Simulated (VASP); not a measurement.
Geometry relaxation, with input and output: Ta (part 2 of 2)

Continued. System: Ta (Im-3m, 1 atom in the cell). Method: Kohn-Sham DFT of a periodic cell, PBE, VASP PAW PBE potentials, recommended, no spin polarisation (VASP 6.6.1); cutoff 200 eV, 18×18×18 k-mesh, Gaussian smearing of 0.1 eV. The structure derives from an entry of the Crystallography Open Database.

Geometry of the input (Å; fractional positions):
```
-1.6488  1.6488  1.6488
1.6488  -1.6488  1.6488
1.6488  1.6488  -1.6488
Ta 0.0000  0.0000  0.0000
```

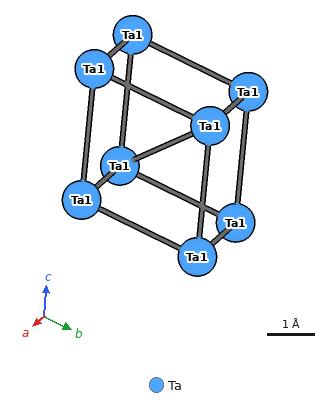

*The geometry at step 1, counting from 0 (ball-and-stick view of the cell of the calculation, seen slightly off an axis; atoms are numbered from 1 in the order of the input).*

**Parts of OUTCAR, continued**
```
--------------------------------------- Ionic step        1  -------------------------------------------

 number of electron      11.0000022 magnetization

 Free energy of the ion-electron system (eV)
  ---------------------------------------------------
  ext. energy  EPLUGINS =         0.00000000
  ---------------------------------------------------
  free energy    TOTEN  =       -11.81126312 eV

  energy without entropy =      -11.80520902  energy(sigma->0) =      -11.80823607

------------------------ aborting loop because EDIFF is reached ----------------------------------------

  FORCE on cell =-STRESS in cart. coord.  units (eV):
  Direction    XX          YY          ZZ          XY          YZ          ZX
  --------------------------------------------------------------------------------------
  -------------------------------------------------------------------------------------
  Total       -0.0172908     -0.0172908     -0.0172908      0.0000000      0.0000000     -0.0000000
  in kB       -1.5451760     -1.5451760     -1.5451760      0.0000000      0.0000000     -0.0000000
  external PRESSURE =      -1.5451760 kB  Pullay stress =       0.0000000 kB

 VOLUME and BASIS-vectors are now :
 -----------------------------------------------------------------------------
  energy-cutoff  :      200.00
  volume of cell :       17.93
      direct lattice vectors                 reciprocal lattice vectors
    -1.648778266  1.648778266  1.648778266     0.000000000  0.303254846  0.303254846
     1.648778266 -1.648778266  1.648778266     0.303254846  0.000000000  0.303254846
     1.648778266  1.648778266 -1.648778266     0.303254846  0.303254846  0.000000000

 POSITION                                       TOTAL-FORCE (eV/Angst)
 -----------------------------------------------------------------------------------
      0.00000      0.00000      0.00000        -0.000000     -0.000000     -0.000000
 -----------------------------------------------------------------------------------
    total drift:                               -0.000000     -0.000000     -0.000000

  FREE ENERGIE OF THE ION-ELECTRON SYSTEM (eV)
  ---------------------------------------------------
  free  energy   TOTEN  =       -11.8112631176 eV

  energy  without entropy=      -11.8052090217  energy(sigma->0) =      -11.80823607

--------------------------------------- Ionic step        2  -------------------------------------------

 number of electron      11.0000022 magnetization

------------------------ aborting loop because EDIFF is reached ----------------------------------------

  FORCE on cell =-STRESS in cart. coord.  units (eV):
  Direction    XX          YY          ZZ          XY          YZ          ZX
  --------------------------------------------------------------------------------------
  -------------------------------------------------------------------------------------
  Total        0.0490751      0.0490751      0.0490751     -0.0000000      0.0000000     -0.0000000
  in kB        4.3965536      4.3965536      4.3965536     -0.0000000      0.0000000     -0.0000000
  external PRESSURE =       4.3965536 kB  Pullay stress =       0.0000000 kB

 VOLUME and BASIS-vectors are now :
 -----------------------------------------------------------------------------
  energy-cutoff  :      200.00
  volume of cell :       17.88
      direct lattice vectors                 reciprocal lattice vectors
    -1.647402934  1.647402934  1.647402934     0.000000000  0.303508018  0.303508018
     1.647402934 -1.647402934  1.647402934     0.303508018  0.000000000  0.303508018
     1.647402934  1.647402934 -1.647402934     0.303508018  0.303508018  0.000000000

 POSITION                                       TOTAL-FORCE (eV/Angst)
 -----------------------------------------------------------------------------------
      1.64740      1.64740      1.64740        -0.000000      0.000000      0.000000
 -----------------------------------------------------------------------------------
    total drift:                               -0.000000      0.000000     -0.000000

  FREE ENERGIE OF THE ION-ELECTRON SYSTEM (eV)
  ---------------------------------------------------
  free  energy   TOTEN  =       -11.8112255140 eV

  energy  without entropy=      -11.8051763477  energy(sigma->0) =      -11.80820093

--------------------------------------- Ionic step        3  -------------------------------------------

 number of electron      11.0000022 magnetization

 Free energy of the ion-electron system (eV)
  ---------------------------------------------------
  ext. energy  EPLUGINS =         0.00000000
  ---------------------------------------------------
  free energy    TOTEN  =       -11.81126932 eV

  energy without entropy =      -11.80521648  energy(sigma->0) =      -11.80824290

 E-fermi :   5.5527     XC(G=0): -12.6489

 val. band max:        5.5445591881   @ k =   0.3333   0.0000   0.0000
 cond. band min:       5.5621843692   @ k =   0.1111   0.0556   0.0556
 fundamental gap:      0.0176251811
 Fermi energy:         5.5526815284

 k-point     1 :       0.0000    0.0000    0.0000
  band No.  band energies     occupation
      1     -27.5256      2.00000
      2     -27.5256      2.00000
      3     -27.5256      2.00000
      4      -2.4080      2.00000
      5       6.2585      0.00000
      6       6.2585      0.00000
      7       6.2585      0.00000
      8       9.5592      0.00000
      9       9.5592      0.00000

 k-point     2 :       0.0556    0.0000    0.0000
  band No.  band energies     occupation
      1     -27.5649      2.00000
      2     -27.5376      2.00000
      3     -27.5259      2.00000
      4      -2.2685      2.00000
      5       6.1677      0.00000
      6       6.2507      0.00000
      7       6.4003      0.00000
      8       9.4138      0.00000
      9       9.5641      0.00000

 k-point     3 :       0.1111    0.0000    0.0000
  band No.  band energies     occupation
      1     -27.6769      2.00000
      2     -27.5721      2.00000
      3     -27.5265      2.00000
      4      -1.8646      2.00000
      5       5.9350      0.00000
      6       6.1444      0.00000
      7       6.8377      0.00000
      8       9.1031      0.00000
      9       9.5955      0.00000

 k-point     4 :       0.1667    0.0000    0.0000
  band No.  band energies     occupation
      1     -27.8447      2.00000
      2     -27.6246      2.00000
      3     -27.5277      2.00000
      4      -1.2422      2.00000
      5       5.5738      0.76515
      6       5.8959      0.00000
      7       7.4889      0.00000
      8       8.8839      0.00000
      9       9.6303      0.00000

 k-point     5 :       0.2222    0.0000    0.0000
  band No.  band energies     occupation
      1     -28.0447      2.00000
      2     -27.6881      2.00000
      3     -27.5290      2.00000
      4      -0.4875      2.00000
      5       5.1915      2.00000
      6       5.5819      0.67996
      7       8.3808      0.00000
      8       8.9156      0.00000
      9       9.7096      0.00000

 [... the levels of 18 k-points are left out ...]

 k-point    24 :       0.3889    0.1111   -0.0000
  band No.  band energies     occupation
      1     -28.6450      2.00000
      2     -27.9432      2.00000
      3     -27.5865      2.00000
      4       1.5303      2.00000
      5       4.1096      2.00000
      6       6.2110      0.00000
      7       9.3286      0.00000
      8      10.6430      0.00000
      9      13.5049      0.00000

 [... further k-points ...]

------------------------ aborting loop because EDIFF is reached ----------------------------------------

  FORCE on cell =-STRESS in cart. coord.  units (eV):
  Direction    XX          YY          ZZ          XY          YZ          ZX
  --------------------------------------------------------------------------------------
  -------------------------------------------------------------------------------------
  Total        0.0010385      0.0010385      0.0010385     -0.0000000     -0.0000000     -0.0000000
  in kB        0.0928650      0.0928650      0.0928650     -0.0000000     -0.0000000     -0.0000000
  external PRESSURE =       0.0928650 kB  Pullay stress =       0.0000000 kB

 VOLUME and BASIS-vectors are now :
 -----------------------------------------------------------------------------
  energy-cutoff  :      200.00
  volume of cell :       17.92
      direct lattice vectors                 reciprocal lattice vectors
    -1.648398429  1.648398429  1.648398429     0.000000000  0.303324725  0.303324725
     1.648398429 -1.648398429  1.648398429     0.303324725  0.000000000  0.303324725
     1.648398429  1.648398429 -1.648398429     0.303324725  0.303324725  0.000000000

 POSITION                                       TOTAL-FORCE (eV/Angst)
 -----------------------------------------------------------------------------------
      0.00000      0.00000      0.00000        -0.000000      0.000000     -0.000000
 -----------------------------------------------------------------------------------
    total drift:                               -0.000000     -0.000000     -0.000000

  FREE ENERGIE OF THE ION-ELECTRON SYSTEM (eV)
  ---------------------------------------------------
  free  energy   TOTEN  =       -11.8112693242 eV

  energy  without entropy=      -11.8052164839  energy(sigma->0) =      -11.80824290

 reached required accuracy - stopping structural energy minimisation
```

**CONTCAR**
```
Ta
   1.00000000000000
    -1.6483984288462696    1.6483984288462696    1.6483984288462696
     1.6483984288462696   -1.6483984288462696    1.6483984288462696
     1.6483984288462696    1.6483984288462696   -1.6483984288462696
  Ta
     1
Direct
     0.0000000000000000    0.0000000000000000    0.0000000000000000

  0.00000000E+00  0.00000000E+00  0.00000000E+00
```

**Trajectory as extended XYZ (Å, eV, eV/Å), 3 frames, from step=0 to step=2**
```
1
Lattice="-1.6488 1.6488 1.6488 1.6488 -1.6488 1.6488 1.6488 1.6488 -1.6488" Properties=species:S:1:pos:R:3:forces:R:3 step=0 energy=-11.81126
Ta    0.0000    0.0000    0.0000    0.0000   0.0000   0.0000
1
Lattice="-1.6474 1.6474 1.6474 1.6474 -1.6474 1.6474 1.6474 1.6474 -1.6474" Properties=species:S:1:pos:R:3:forces:R:3 step=1 energy=-11.81123
Ta    1.6474    1.6474    1.6474    0.0000   0.0000   0.0000
1
Lattice="-1.6484 1.6484 1.6484 1.6484 -1.6484 1.6484 1.6484 1.6484 -1.6484" Properties=species:S:1:pos:R:3:forces:R:3 step=2 energy=-11.81127
Ta    0.0000    0.0000    0.0000    0.0000   0.0000   0.0000
```

**Key numbers**

| quantity | value |
| --- | --- |
| outcome | converged |
| space group (tolerance 0.01 Å) | Im-3m (229) |
| electrons treated | 11 |
| free energy | −11.8113 eV |
| Fermi energy | 5.553 eV |
| gap on the k-point mesh | none (metallic) |
| pressure | 0.01 GPa |
| final volume | 17.92 Å³ |
| largest force (length of the vector) at the end | under 0.001 eV/Å |
| final cell | a = 2.855 Å, b = 2.855 Å, c = 2.855 Å, α = 109.47°, β = 109.47°, γ = 109.47° |
| wall time | 5.5 s |
| peak memory | 0.12 GiB |

**Remarks**

Spin–orbit coupling is left out, which matters for Ta.

Hardware: one MPI rank of Intel Xeon 6975P-C (Granite Rapids). The host was shared with other jobs.

A closer look at the VASP input:

A setting needs another look in the VASP run above. ENCUT = 200 eV lies below the default cutoff (ENMAX) of the Ta_pv potential. An incomplete basis shows most in the stress, where it acts as a false pressure (Pulay stress), and so also in a relaxed cell. The usual choice for stresses is about 1.3 times the largest ENMAX.

The run was repeated with this line in the INCAR, all else as before:

```
ENCUT = 300
```

|  | first run | second run |
| --- | --- | --- |
| relaxed volume per atom (Å³) | 17.92 | 18.23 |
| relaxed length of the first cell vector (Å) | 2.855 | 2.872 |

With the change the relaxed volume per atom grows by 0.31 Å³ (1.7 %). As far as this setting goes, the second run's values are the better ones. The other settings and the input cell are as before, and weren't tested.

Both runs used VASP 6.6.1, the later one in a build with local bug fixes that don't change this comparison. The second took 20 s on one core of an Intel Xeon 6975P-C, on a shared host.

The run was launched with:

```sh
cat potpaw_PBE.64/Ta_pv/POTCAR > POTCAR
mpirun -np 1 vasp_std > vasp.out
```
